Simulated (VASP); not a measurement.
# Be3CdTe4 (P1) in VASP: relaxation of cell and atoms with PBE

Aim: the relaxation of cell and atoms of Be3CdTe4 with PBE.

Everything below comes from runs of VASP 6.6.1. Logs are shortened: lines on timing, memory, paths and dates and some standing lists are left out, and cuts for length are marked.

## Step 1: Starting point

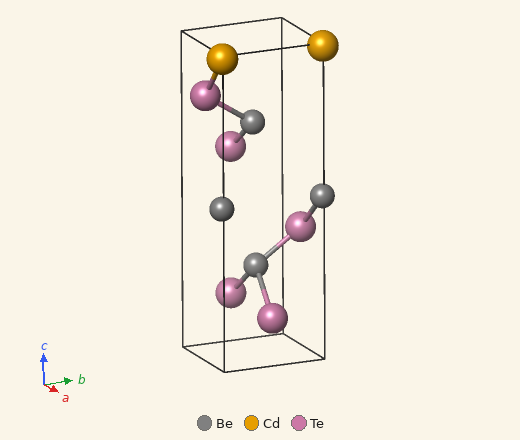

The structure, seen slightly off an axis (beryllium grey, cadmium amber, tellurium pink).

The cell was built by a generator and needn't be a form met in nature.

## Step 2: Relaxation of cell and atoms, PBE

File INCAR:

```
SYSTEM = Be3CdTe4
PREC = Normal
ENCUT = 520
EDIFF = 1E-5
ISMEAR = 0
SIGMA = 0.05
LREAL = Auto
LASPH = .TRUE.
NELM = 80
ALGO = Fast
ISIF = 3
LWAVE = .FALSE.
LCHARG = .FALSE.
GGA = PE
IBRION = 2
NSW = 110
EDIFFG = -0.03
ISYM = 0
```

File KPOINTS:

```
Automatic mesh
0
G
  4 4 2
  0 0 0
```

File POSCAR:

```
Be3CdTe4
1.0
    4.1327211600     -0.0256789600     -0.0255614200
   -0.0256789600      4.0854359400      0.0541898900
   -0.0747195700      0.1584045400     12.1869756600
Be Cd Te
3 1 4
Direct
    0.9727041500      0.9935823500      0.5147078100
    0.4859197000      0.5050344600      0.7294309300
    0.5006460400      0.5240801600      0.2773877300
    0.9820404100      0.0027614300      0.9896083700
    0.0143585500      0.4795148800      0.6154611300
    0.4919754300      0.9746153200      0.3791511800
    0.5336962800      0.0165705500      0.8370673000
    0.9956972200      0.4832842800      0.1505358200
```

Potentials or basis: VASP PAW PBE potentials, release 64 (Be, Cd, Te).

On the command line:

```bash
$ cat potpaw_PBE.64/Be/POTCAR potpaw_PBE.64/Cd/POTCAR potpaw_PBE.64/Te/POTCAR > POTCAR
$ mpirun -np 1 vasp_std > vasp.out
```

OUTCAR:

```text
SYSTEM = Be3CdTe4
   PREC = Normal
   ENCUT = 520
   EDIFF = 1E-5
   ISMEAR = 0
   LREAL = Auto
   LASPH = .TRUE.
   NELM = 80
   ISIF = 3
   GGA = PE
   IBRION = 2
   NSW = 110
   EDIFFG = -0.03
   ISYM = 0

 ion  position               nearest neighbor table
   1  0.973  0.994  0.515-   5 2.37   5 2.41   6 2.57   6 2.73
   2  0.486  0.505  0.729-   7 2.37   5 2.38   7 2.50   5 2.61
   3  0.501  0.524  0.277-   6 2.25   6 2.54   8 2.59   8 2.59
   4  0.982  0.003  0.990-   7 2.61   8 2.81   8 2.85   7 2.96
   5  0.014  0.480  0.615-   1 2.37   2 2.38   1 2.41   2 2.61
   6  0.492  0.975  0.379-   3 2.25   3 2.54   1 2.57   1 2.73
   7  0.534  0.017  0.837-   2 2.37   2 2.50   4 2.61   4 2.96
   8  0.996  0.483  0.151-   3 2.59   3 2.59   4 2.81   4 2.85

IMPORTANT INFORMATION: All symmetrisations will be switched off!
NOSYMM: (Re-)initialisation of all symmetry stuff for point group C_1.

----------------------------------------------------------------------------------------

                                     Primitive cell

  volume of cell :     205.7134

  direct lattice vectors                    reciprocal lattice vectors
     4.132721160 -0.025678960 -0.025561420     0.241989708  0.001501603  0.001464146
    -0.025678960  4.085435940  0.054189890     0.001501603  0.244823445 -0.003172973
    -0.074719570  0.158404540 12.186975660     0.000500881 -0.001085468  0.082071992

  length of vectors
     4.132879986  4.085876010 12.188234111     0.241998796  0.244848610  0.082080698

  position of ions in fractional coordinates (direct lattice)
     0.972704150  0.993582350  0.514707810
     0.485919700  0.505034460  0.729430930
     0.500646040  0.524080160  0.277387730
     0.982040410  0.002761430  0.989608370
     0.014358550  0.479514880  0.615461130
     0.491975430  0.974615320  0.379151180
     0.533696280  0.016570550  0.837067300
     0.995697220  0.483284280  0.150535820

  ion indices of the primitive-cell ions
   primitive index   ion index
                 1           1
                 2           2
                 3           3
                 4           4
                 5           5
                 6           6
                 7           7
                 8           8

----------------------------------------------------------------------------------------

 KPOINTS: Automatic mesh

Automatic generation of k-mesh.
[... 64 lines left out ...]
   NSW    =    110    number of steps for IOM
   IBRION =      2    ionic relax: 0-MD 1-quasi-New 2-CG
   NFREE  =      1    steps in history (QN), initial steepest desc. (CG)
   ISIF   =      3    stress and relaxation
   ISYM   =      0    0-nonsym 1-usesym 2-fastsym
   POTIM  = 0.5000    time-step for ionic-motion
   TEBEG  =    0.0;   TEEND  =   0.0 temperature during run
   PSTRESS=    0.0 pullay stress
   NELECT =      42.0000    total number of electrons
   NUPDOWN=      -1.0000    fix difference up-down
   EMIN   =  10.00;   EMAX   =-10.00  energy-range for DOS
   EFERMI =   0.00;   METHOD = LEGACY
   ISMEAR =     0;   SIGMA  =   0.05  broadening in eV -4-tet -1-fermi 0-gaus
   EFERMI_NEDOS =   21; number of points for ismear=-14 and -15
   IALGO  =     68    algorithm
   IMIX   =      4    mixing-type and parameters
     AMIX     =   0.40;   BMIX     =  1.00
     AMIX_MAG =   1.60;   BMIX_MAG =  1.00
  volume/ion in A,a.u.               =      25.71       173.53
  Fermi-wavevector in a.u.,A,eV,Ry     =   0.963985  1.821668 12.643454  0.929268
  Thomas-Fermi vector in A             =   2.093578
   LORBIT       =      0    0 simple, 1 ext, 2 COOP (PROOUT), +10 PAW based schemes
   GGA     = PE    functional components
   LHFCALC =     F    Hartree Fock is set to
   AEXX    =    0.0000 exact exchange contribution
   IVDW    =     0    specifies the selected vdW correction
   LEPSILON=     F    determine dielectric tensor
   LRPA    =     F    only Hartree local field effects (RPA)
 conjugate gradient relaxation of ions
 non-spin polarized calculation
 RMM-DIIS sequential band-by-band and
 Gauss-broadening in eV      SIGMA  =   0.05
  energy-cutoff  :      520.00
  volume of cell :      205.71
 maximum number of plane-waves:      5558
   NGX = 15   NGY = 15   NGZ = 45

--------------------------------------- Ionic step        1  -------------------------------------------

 number of electron      41.9999985 magnetization

 Free energy of the ion-electron system (eV)
  ---------------------------------------------------
  entropy T*S    EENTRO =        -0.00000000
  ext. energy  EPLUGINS =         0.00000000
  ---------------------------------------------------
  free energy    TOTEN  =       -26.53611154 eV

  energy without entropy =      -26.53611154  energy(sigma->0) =      -26.53611154

------------------------ aborting loop because EDIFF is reached ----------------------------------------

  FORCE on cell =-STRESS in cart. coord.  units (eV):
  Direction    XX          YY          ZZ          XY          YZ          ZX
  --------------------------------------------------------------------------------------
  -------------------------------------------------------------------------------------
  Total        0.6698175      3.5077372      0.8147448      0.1724709     -0.1694798      2.2022166
  in kB        5.2168035     27.3196452      6.3455553      1.3432715     -1.3199759     17.1517341
  external PRESSURE =      12.9606680 kB  Pullay stress =       0.0000000 kB
[... 107 lines left out ...]
  FREE ENERGIE OF THE ION-ELECTRON SYSTEM (eV)
  ---------------------------------------------------
  free  energy   TOTEN  =       -27.0866749418 eV

  energy  without entropy=      -27.0866749418  energy(sigma->0) =      -27.08667494

[... ionic steps 4 to 16 ...]

--------------------------------------- Ionic step       17  -------------------------------------------

 number of electron      42.0000024 magnetization

------------------------ aborting loop because EDIFF is reached ----------------------------------------
[... 79 lines left out ...]
--------------------------------------- Ionic step       19  -------------------------------------------

 number of electron      42.0000026 magnetization

 Free energy of the ion-electron system (eV)
  ---------------------------------------------------
  entropy T*S    EENTRO =        -0.00000000
  ext. energy  EPLUGINS =         0.00000000
  ---------------------------------------------------
  free energy    TOTEN  =       -27.23754354 eV

  energy without entropy =      -27.23754354  energy(sigma->0) =      -27.23754354

 E-fermi :   4.3904     XC(G=0):  -8.8411

 val. band max:        4.1683718519   @ k =   0.0000   0.0000   0.0000
 cond. band min:       5.9792933542   @ k =   0.0000   0.0000   0.5000
 fundamental gap:      1.8109215023
 Fermi energy:         4.3904340632

 k-point     1 :       0.0000    0.0000    0.0000
  band No.  band energies     occupation
      1      -7.8632      2.00000
      2      -7.3697      2.00000
      3      -7.0105      2.00000
      4      -6.3481      2.00000
      5      -4.2881      2.00000
      6      -4.2870      2.00000
[... 604 lines left out ...]
  FREE ENERGIE OF THE ION-ELECTRON SYSTEM (eV)
  ---------------------------------------------------
  free  energy   TOTEN  =       -27.2375435374 eV

  energy  without entropy=      -27.2375435374  energy(sigma->0) =      -27.23754354

 reached required accuracy - stopping structural energy minimisation
```

OSZICAR:

```text
N       E                     dE             d eps       ncg     rms          rms(c)
DAV:   1     0.211628684937E+03    0.21163E+03   -0.16926E+04  1040   0.134E+03
DAV:   2    -0.118189674553E+02   -0.22345E+03   -0.21865E+03  1248   0.249E+02
DAV:   3    -0.269702778855E+02   -0.15151E+02   -0.15079E+02  1310   0.699E+01
[... 140 lines left out ...]
  18 F= -.27237241E+02 E0= -.27237241E+02  d E =-.357085E-03
       N       E                     dE             d eps       ncg     rms          rms(c)
DAV:   1    -0.272374623367E+02   -0.22058E-03   -0.17045E-01  1048   0.197E+00    0.810E-02
RMM:   2    -0.272375383933E+02   -0.76057E-04   -0.13195E-03  1040   0.211E-01    0.273E-02
RMM:   3    -0.272375447090E+02   -0.63157E-05   -0.18590E-04  1041   0.795E-02    0.194E-02
RMM:   4    -0.272375435374E+02    0.11716E-05   -0.30664E-05   717   0.327E-02
  19 F= -.27237544E+02 E0= -.27237544E+02  d E =-.302362E-03
```

It took 12 min on 1 thread of Intel Xeon Platinum 8375C at 2.90GHz (Ice Lake), shared host; peak memory 0.24 GiB.

What came out:

| Item | Value |
| --- | --- |
| Free energy | -27.2375 eV |
| Relaxed volume | 25.79 Å³/atom |
| Relaxed cell | a = 4.148 Å, b = 4.149 Å, c = 11.989 Å, α = 90.03°, β = 90.02°, γ = 90.07° |
| Space group after relaxing (to 0.05 Å) | P-4m2 (No. 115) |
| Energy gained by relaxing | 87.7 meV/atom |
| Ionic steps | 19 |
| Pressure after relaxing | 0.0 GPa |
| Largest force after relaxing | 0.018 eV/Å |
| Band gap on the k mesh | 1.81 eV, indirect (least direct gap 1.85 eV) |

Forces on the atoms (eV/Å):
```
Be   0.006  0.010  0.001
Be  -0.002 -0.013  0.004
Be   0.010  0.007  0.001
Cd   0.000 -0.005  0.007
Te   0.002 -0.008 -0.008
Te   0.006  0.001 -0.001
Te  -0.013 -0.006 -0.003
Te  -0.010  0.014  0.000
```

Step by step:
| step | energy change (eV) | largest force (eV/Å) | pressure (GPa) | volume (Å³) |
| --- | --- | --- | --- | --- |
| 1 | 0.0000 | 2.1562 | 1.30 | 205.71 |
| 2 | -0.5264 | 0.7114 | -1.15 | 211.91 |
| 3 | -0.5506 | 0.5309 | -1.60 | 213.86 |
| 4 | -0.6449 | 0.3216 | -0.01 | 206.27 |
| 5 | -0.6478 | 0.2923 | 0.52 | 204.42 |
| 6 | -0.6767 | 0.2123 | 0.31 | 205.30 |
| 7 | -0.6850 | 0.2241 | 0.09 | 206.20 |
| 8 | -0.6852 | 0.2045 | 0.11 | 206.09 |
| 9 | -0.6932 | 0.0899 | -0.09 | 207.03 |
| 10 | -0.6938 | 0.1046 | -0.22 | 207.46 |
| 11 | -0.6974 | 0.0774 | -0.02 | 206.43 |
| 12 | -0.6981 | 0.0723 | 0.20 | 205.54 |
| 13 | -0.7001 | 0.0470 | 0.05 | 206.32 |
| 14 | -0.7001 | 0.0472 | 0.03 | 206.33 |
| 15 | -0.7008 | 0.0373 | -0.07 | 206.75 |
| 16 | -0.7008 | 0.0412 | -0.07 | 206.80 |
| 17 | -0.7011 | 0.0421 | 0.04 | 206.36 |
| 18 | -0.7011 | 0.0412 | 0.03 | 206.38 |
| 19 | -0.7014 | 0.0179 | 0.02 | 206.33 |

Final structure:
```
CELL_PARAMETERS angstrom
4.14773 -0.00340 -0.00125
-0.00150 4.14927 -0.00222
-0.00034 -0.00031 11.98914
ATOMIC_POSITIONS crystal
Be 0.99535 0.99660 0.49899
Be 0.49739 0.49930 0.72870
Be 0.49550 0.49583 0.26955
Cd 0.00036 0.99767 0.99945
Te 0.99707 0.49758 0.61344
Te 0.49549 0.99631 0.38453
Te 0.49949 0.99902 0.84074
Te 0.99640 0.49713 0.15794
```

Levels at points of the mesh, in eV from the valence-band top:
```tsv
k point	band 17	band 18	band 19	band 20	band 21	band 22	band 23	band 24	band 25	band 26
(0.00, 0.00, 0.00)	-1.29	-1.28	-0.35	-0.01	0.00	1.85	2.10	2.22	2.63	2.76
(0.50, 0.00, 0.00)	-1.53	-1.50	-1.15	-1.14	-0.33	1.97	2.41	3.18	3.41	3.95
(0.00, 0.50, 0.00)	-1.53	-1.50	-1.15	-1.14	-0.32	1.97	2.42	3.18	3.41	3.95
(0.50, 0.50, 0.00)	-3.00	-2.63	-2.42	-2.41	-2.29	1.82	2.03	2.04	2.94	4.90
(0.00, 0.00, 0.50)	-1.38	-0.96	-0.96	-0.25	-0.24	1.81	2.14	2.72	2.86	2.95
(0.50, 0.00, 0.50)	-1.76	-1.55	-1.53	-1.50	-0.34	2.56	2.95	2.97	3.10	3.75
(0.00, 0.50, 0.50)	-1.76	-1.55	-1.53	-1.50	-0.32	2.56	2.95	2.98	3.10	3.74
(0.50, 0.50, 0.50)	-2.90	-2.74	-2.72	-2.55	-2.55	2.34	2.85	2.86	2.98	2.99
```

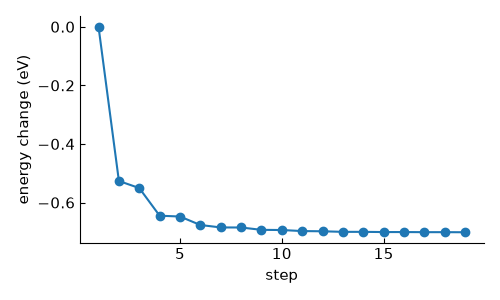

Energy along the run.

Caveat: spin-orbit coupling is left out, which moves the levels of the heavy elements. A k mesh can miss the band edges.

A second look at the settings:

There is a warning in the output of the VASP run above:

```
You have a (more or less) 'small supercell' and for smaller cells
it is recommended to use the reciprocal-space projection scheme!
The real-space optimization is not efficient for small cells and it
is also less accurate ...
Therefore, set LREAL=.FALSE. in the INCAR file.
```

LREAL = Auto evaluates the projectors on a real-space grid. That approximation is meant to save time in large cells, and LREAL = .FALSE. avoids its error.

The run was repeated with this line in the INCAR, all else as before:

```
LREAL = .FALSE.
```

The warning no longer appears.

|  | first run | second run |
| --- | --- | --- |
| energy per atom, σ → 0 (eV) | -3.4047 | -3.4042 |
| relaxed volume per atom (Å³) | 25.79 | 25.85 |
| relaxed length of the first cell vector (Å) | 4.148 | 4.149 |
| relaxed length of the second cell vector (Å) | 4.149 | 4.150 |
| relaxed length of the third cell vector (Å) | 11.989 | 12.009 |
| gap on the k mesh (eV) | 1.81 | 1.82 |

Here the values hardly move, which could only be known by checking.

Both runs used VASP 6.6.1, the later one in a build with local bug fixes. The second took 292 s on one core of an Intel Xeon 6975P-C, on a shared host.
